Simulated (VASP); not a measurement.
# GW-BSE spectrum of Mg2Si, part 3 of 3

Aim: the optical spectrum of Mg2Si with the electron-hole interaction. The cell is of the fluorite type, one of the forms listed for this formula. The start is a cell from a database of measured crystal structures.

VASP 6.6.1, plane waves and PAW; the level of theory is named at each step.

So far, quasiparticle gap on the mesh (eV): step 4 (G0W0) 0.529.

## Step 6: Without the electron-hole attraction

This step: BSE on G0W0 on PBE, without the electron-hole attraction; plane waves and PAW (Mg_GW, Si_GW) (VASP 6.6.1).

LADDER = .FALSE. removes the attraction and keeps the local fields, which shows what the attraction does.

INCAR reads:

```
SYSTEM = Mg2Si
PREC = Accurate
ENCUT = 300
ISMEAR = 0
SIGMA = 0.01
LREAL = .FALSE.
GGA = PE
NBANDS = 152
ALGO = BSE
NBANDSO = 4
NBANDSV = 4
OMEGAMAX = 25
NEDOS = 1000
CSHIFT = 0.1
PRECFOCK = Fast
LWAVE = .FALSE.
LCHARG = .FALSE.
ENCUTGW = 100
ANTIRES = 0
LADDER = .FALSE.
```

POSCAR reads:

```
Mg2Si
1.0
    0.0000000000      3.1750000000      3.1750000000
    3.1750000000      0.0000000000      3.1750000000
    3.1750000000      3.1750000000      0.0000000000
Mg Si
2 1
Direct
    0.2500000000      0.2500000000      0.2500000000
    0.7500000000      0.7500000000      0.7500000000
    0.0000000000      0.0000000000      0.0000000000
```

KPOINTS reads:

```
Automatic mesh
0
Gamma
6 6 6
0 0 0
```

Potentials, in the order of the species: Mg_GW and Si_GW (PBE family, release 64).

The run is started by

```
> mpirun -np 8 vasp_std
```

Log:

```text
[banner, memory and clock lines left out]
 LDA part: xc-table for (Slater+PW92), standard interpolation
 found WAVECAR, reading the header
 POSCAR, INCAR and KPOINTS ok, starting setup
 FFT: planning ... GRIDC
 FFT: planning ... GRID_SOFT
 FFT: planning ... GRID
 reading WAVECAR
 the WAVECAR file was read successfully
 initial charge from wavefunction
 available memory per node:     93.56 GB, setting MAXMEM to     95806

 Doing            0  frequencies on each core in blocks of            0
 parallelization over k-points
 Using distributed matrix
 Using distributed eigensolver
 allocating two-electron 4 orbital integral table    4    4    4    4
 BSE setting up matrix
 available memory per node:     93.44 GB, setting MAXMEM to     95682
 Calculate matrix elements of the BSE Hamiltonian:
 Workload is divided into blocks of two-electron 4 orbital integrals computed in
  parallel.
 Each block/integral has dimensions  of (   4,   4,   4,   4) orbitals
 Total number of blocks/integrals:                23436
 Number of spins:                                     1
 Number of kpoints:                                 216
 Spin channel:                                        1
  Number of blocks of unoccupied bands:               1
  Number of blocks of occupied bands:                 1
 Number of rows/columns of blocks:                  216

                                                        Time (sec)
               Integrals                 Ranks       Real         CPU
  [         1 -       1728/     23436]     8         1.30        0.00
  [      1729 -       3456/     23436]     8         2.52        0.00
  [      3457 -       5184/     23436]     8         3.77        0.00
  [      5185 -       6912/     23436]     8         5.04        0.00
  [      6913 -       8640/     23436]     8         6.22        0.00
  [      8641 -      10368/     23436]     8         7.44        0.00
  [     10369 -      12096/     23436]     8         8.63        0.00
  [     12097 -      13824/     23436]     8         9.80        0.00
  [     13825 -      15552/     23436]     8        11.02        0.00
  [     15553 -      17280/     23436]     8        12.29        0.00
  [     17281 -      19008/     23436]     8        13.50        0.00
  [     19009 -      20736/     23436]     8        14.73        0.00
  [     20737 -      22464/     23436]     8        15.96        0.00
  [     22465 -      23328/     23436]     8        16.55        0.00
  [     23329 -      23436/     23436]     8        16.70        0.00

[... 7 parts as in an earlier step ...]
```

Wall time 26 s (8 MPI ranks of AMD EPYC 7R43, shared host); peak memory 2 GiB.

From OUTCAR (step 6):

```text
   NELECT =       8.0000    total number of electrons

 E-fermi :   3.3625

[... 8 parts as in an earlier step ...]

[... 2 further parts left out ...]
```

This step gave:

```yaml
lowest_excitation: 2.38 eV
```

The imaginary dielectric function, xx has structure finer than the step of the table below, so its rows give means over 2 eV, whole bins alone (the curve runs from 0 to 25 eV). Peaks (eV: height): 3.2: 64.3, 6.0: 12.0.

From 4 filled and 4 empty bands alone, without any pair above OMEGAMAX = 25 eV, so strength is missing wherever others contribute; lines are broadened by CSHIFT, which also makes the tail under the first line. Imaginary dielectric function, xx against photon energy; means over each step:

```
photon energy (eV)  imaginary dielectric function, xx
                 2                               13.4
                 4                               19.3
                 6                               6.52
                 8                               1.49
                10                              0.873
                12                              0.233
                14                              0.153
                16                             0.0188
                18                            0.00952
                20                            0.00647
                22                            0.00466
```

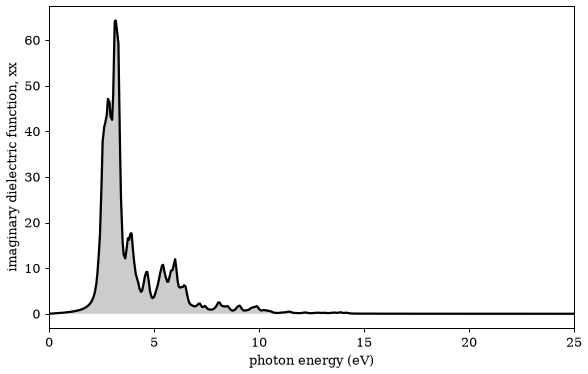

Imaginary dielectric function, xx, plotted against photon energy.

The lowest excitation lies at 2.380 eV, +98 meV against the Tamm-Dancoff singlet. Peak heights aren't converged with the mesh, least of all at the onset.

## Step 7: Independent quasiparticles

This step: BSE on G0W0 on PBE, independent quasiparticles; plane waves and PAW (Mg_GW, Si_GW) (VASP 6.6.1).

With LADDER and LHARTREE off the pairs don't interact at all, so the lowest line must equal the direct gap.

INCAR: that of step 6 with these lines changed.

```diff
@@ -20 +20,2 @@
 LADDER = .FALSE.
+LHARTREE = .FALSE.
```

POSCAR is that of step 6.

KPOINTS is that of step 6.

The run is started by

```
> mpirun -np 8 vasp_std
```

Log:

```text
[banner, memory and clock lines left out]
 LDA part: xc-table for (Slater+PW92), standard interpolation
 found WAVECAR, reading the header
 POSCAR, INCAR and KPOINTS ok, starting setup
 FFT: planning ... GRIDC
 FFT: planning ... GRID_SOFT
 FFT: planning ... GRID
 reading WAVECAR
 the WAVECAR file was read successfully
 initial charge from wavefunction
 available memory per node:     93.60 GB, setting MAXMEM to     95850

 Doing            0  frequencies on each core in blocks of            0
 parallelization over k-points
 Using distributed matrix
 Using distributed eigensolver
 allocating two-electron 4 orbital integral table    4    4    4    4
 BSE setting up matrix
 available memory per node:     93.49 GB, setting MAXMEM to     95737
 Calculate matrix elements of the BSE Hamiltonian:
 Workload is divided into blocks of two-electron 4 orbital integrals computed in
  parallel.
 Each block/integral has dimensions  of (   4,   4,   4,   4) orbitals
 Total number of blocks/integrals:                23436
 Number of spins:                                     1
 Number of kpoints:                                 216
 Spin channel:                                        1
  Number of blocks of unoccupied bands:               1
  Number of blocks of occupied bands:                 1
 Number of rows/columns of blocks:                  216

                                                        Time (sec)
               Integrals                 Ranks       Real         CPU
  [         1 -       1728/     23436]     8         0.20        0.00
  [      1729 -       3456/     23436]     8         0.39        0.00
  [      3457 -       5184/     23436]     8         0.58        0.00
  [      5185 -       6912/     23436]     8         0.78        0.00
  [      6913 -       8640/     23436]     8         0.98        0.00
  [      8641 -      10368/     23436]     8         1.19        0.00
  [     10369 -      12096/     23436]     8         1.39        0.00
  [     12097 -      13824/     23436]     8         1.58        0.00
  [     13825 -      15552/     23436]     8         1.77        0.00
  [     15553 -      17280/     23436]     8         1.97        0.00
  [     17281 -      19008/     23436]     8         2.17        0.00
  [     19009 -      20736/     23436]     8         2.37        0.00
  [     20737 -      22464/     23436]     8         2.57        0.00
  [     22465 -      23328/     23436]     8         2.67        0.00
  [     23329 -      23436/     23436]     8         2.70        0.00

[... 7 parts as in an earlier step ...]
```

It took 11 s on 8 MPI ranks; peak memory 2 GiB.

Parts of OUTCAR (step 7):

```text
   NELECT =       8.0000    total number of electrons

 E-fermi :   3.3625

[... 8 parts as in an earlier step ...]

[... 2 further parts left out ...]
```

This step gave:

```yaml
lowest_excitation: 2.376 eV
```

The imaginary dielectric function, xx has structure finer than the step of the table below, so its rows give means over 2.5 eV, whole bins alone (the curve runs from 0 to 25 eV). Peaks (eV: height): 3.13: 75.9.

From 4 filled and 4 empty bands alone, without any pair above OMEGAMAX = 25 eV, so strength is missing wherever others contribute; lines are broadened by CSHIFT, which also makes the tail under the first line. Table of imaginary dielectric function, xx by photon energy; means over each step:

```
photon energy (eV)  imaginary dielectric function, xx
               2.5                               25.3
               5.0                               7.24
               7.5                              0.704
              10.0                              0.199
              12.5                             0.0313
              15.0                             0.0136
              17.5                            0.00790
              20.0                            0.00512
```

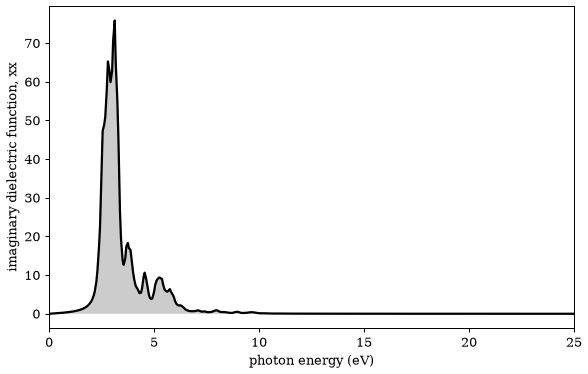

Imaginary dielectric function, xx against photon energy.

The lowest excitation lies at 2.376 eV, +94 meV against the Tamm-Dancoff singlet. Peak heights aren't converged with the mesh, least of all at the onset.

## Step 8: Summary

This step: BSE on G0W0 on PBE; plane waves and PAW (VASP 6.6.1).

This step runs nothing: it gathers the runs above.

Cost is wall time times ranks on a shared host, for this step alone, without the steps before it. Excitations by level:

```
                               level  first excitation (eV)  cost (core minutes)
                   BSE, Tamm-Dancoff                  2.282                 4.93
without the electron-hole attraction                   2.38                 3.47
          independent quasiparticles                  2.376                 1.44
```

## Step 9: Summary of results

```json
{
  "BSE, Tamm-Dancoff": "lowest vertical excitation 2.282 eV; direct gap 2.376 eV",
  "without the electron-hole attraction": "lowest vertical excitation 2.380 eV; direct gap 2.376 eV",
  "independent quasiparticles": "lowest vertical excitation 2.376 eV; direct gap 2.376 eV"
}
```

**Reading.** The Bethe-Salpeter equation puts the lowest vertical singlet excitation at 2.282 eV, 0.09 eV below the direct gap of 2.376 eV; the states within 10 meV of it carry 24 % of the strength of the strongest such group among the lowest 40 states. The attraction moves the centre of weight of eps2 xx over the computed range by -0.66 eV against the run without the attraction, a shift that holds the same mesh error. The binding energy was not obtained: in a well-screened crystal the exciton spreads over many cells, and on this mesh its distance from the gap is set by the mesh and is far too large. On such a mesh the heights of single peaks aren't converged either. Bands, response cutoff and mesh of the GW step weren't tested in this session. Only vertical pairs enter; the least gap on the mesh is indirect, 0.529 eV, and its phonon-assisted absorption is absent. Only the bands set by NBANDSO and NBANDSV form pairs, and any pair above OMEGAMAX = 25 eV is dropped, so the spectrum is that of this window; the window can cut degenerate bands. VASP warned in the GW step that its automatic frequency mesh may not suit quasiparticle energies. Not tabulated here, as repeats of values shown or as unfit to read for their mesh, reference level or band range: eps2 curves (empty bands); eps1 curves and static values (BSE, empty bands, independent quasiparticles, without the electron-hole attraction); gaps (empty bands); exciton binding energies (BSE); line lists of runs without attraction (independent quasiparticles, without the electron-hole attraction).

## Rerun on a finer frequency grid

The run discussed here is from an earlier part, so its input isn't shown above.

The log of the G0W0 run flags a fault:

```text
 -----------------------------------------------------------------------------
|                                                                             |
|           W    W    AA    RRRRR   N    N  II  N    N   GGGG   !!!           |
|           W    W   A  A   R    R  NN   N  II  NN   N  G    G  !!!           |
|           W    W  A    A  R    R  N N  N  II  N N  N  G       !!!           |
|           W WW W  AAAAAA  RRRRR   N  N N  II  N  N N  G  GGG   !            |
|           WW  WW  A    A  R   R   N   NN  II  N   NN  G    G                |
|           W    W  A    A  R    R  N    N  II  N    N   GGGG   !!!           |
|                                                                             |
|     Automatic setting of frequency mesh for GW failed. Frequency mesh       |
|     properly not suitable for determining QP energies. Consider             |
|     increasing number of kpoints.                                           |
|                                                                             |
 -----------------------------------------------------------------------------
```

NOMEGA = 48 has to cover frequencies up to 136 eV, and near 10 eV its points are 0.89 eV apart. Its first step, 0.21 eV, is too large beside a starting gap of 0.20 eV. The warning suggests more k points, but the grid itself can be refined on the same mesh. Unless CSHIFT is set, fewer frequencies also mean a wider broadening of the response, and a wide broadening shifts the quasiparticle levels.

The cure is more frequencies, with the end of the grid's dense part (OMEGAMAX) set by hand. CSHIFT is fixed as well, or the broadening would change with every grid. After a fresh ground state and empty bands, the GW step runs with these changes:

```diff
-NOMEGA = 48
+NOMEGA = 384
+MAXMEM = 1400
+OMEGAMAX = 30
+CSHIFT = 0.2
```

MAXMEM only caps each rank's memory. The series that tests it:

| run | NOMEGA | OMEGAMAX (eV) | CSHIFT (eV) | spacing near 10 eV (eV) | grid warning | gap (eV) | wall time |
| --- | --- | --- | --- | --- | --- | --- | --- |
| first run | 48 | default | default | 0.89 | yes | 0.529 | 2.5 min |
| the same again | 48 | default | default | 0.89 | yes | 0.529 | 2.3 min |
| test | 192 | 30 | 0.4 | 0.12 | yes | 0.546 | 2.7 min |
| test | 192 | 30 | 0.2 | 0.12 | yes | 0.533 | 2.6 min |
| rerun | 384 | 30 | 0.2 | 0.07 | no | 0.532 | 3 min |

Doubling the grid from 192 to 384 points moves the gap by 1 meV, and the warning is gone. Halving the broadening from 0.4 to 0.2 eV moves it by 13 meV. The rerun is thus converged in the frequency integration to about 0.02 eV. The first run was on 8 MPI ranks of AMD EPYC 7R43 (Zen 3), shared host. The new runs used another build of VASP 6.6.1, on 8 MPI ranks of AMD EPYC (Zen 4) in a virtual machine, shared host.

The Bethe-Salpeter steps read the quasiparticle levels and the screening, so they were run again on the new ones:

| step | lowest excitation, first (eV) | rerun (eV) | below the direct gap, first (eV) | below it, rerun (eV) | wall time |
| --- | --- | --- | --- | --- | --- |
| BSE, Tamm-Dancoff | 2.282 | 2.266 | 0.094 | 0.094 | 37 s → 48 s |
| without the electron-hole attraction | 2.380 | 2.364 | -0.004 | -0.004 | 26 s → 37 s |
| independent quasiparticles | 2.376 | 2.360 | 0.000 | 0.000 | 11 s → 16 s |

The gap goes from 0.529 to 0.532 eV. So the coarse grid happened to matter little here, which only the rerun could show. The reruns keep the bands, response cutoff and k mesh of the first, so they say nothing about convergence in those.

[Lines on the potential files, build, host, timing and source positions are cut from VASP's logs without a mark.]

[Logs are printed without paths, hosts, clocks, repeated set-up lines and the standing remarks that a program may print on its own settings, such as how far it seeks lower states.]

[Hosts, paths, dates, database ids (printed as entryN), source tags and the programs' standing remarks are cut or masked in the printed files.]

[Pressures printed for these runs are not shown converged in the cutoff: they can be off by several GPa and have the wrong sign.]

[In band tables of VASP the shares of atoms and orbitals are scaled to a sum of 1 inside the atoms' spheres.]
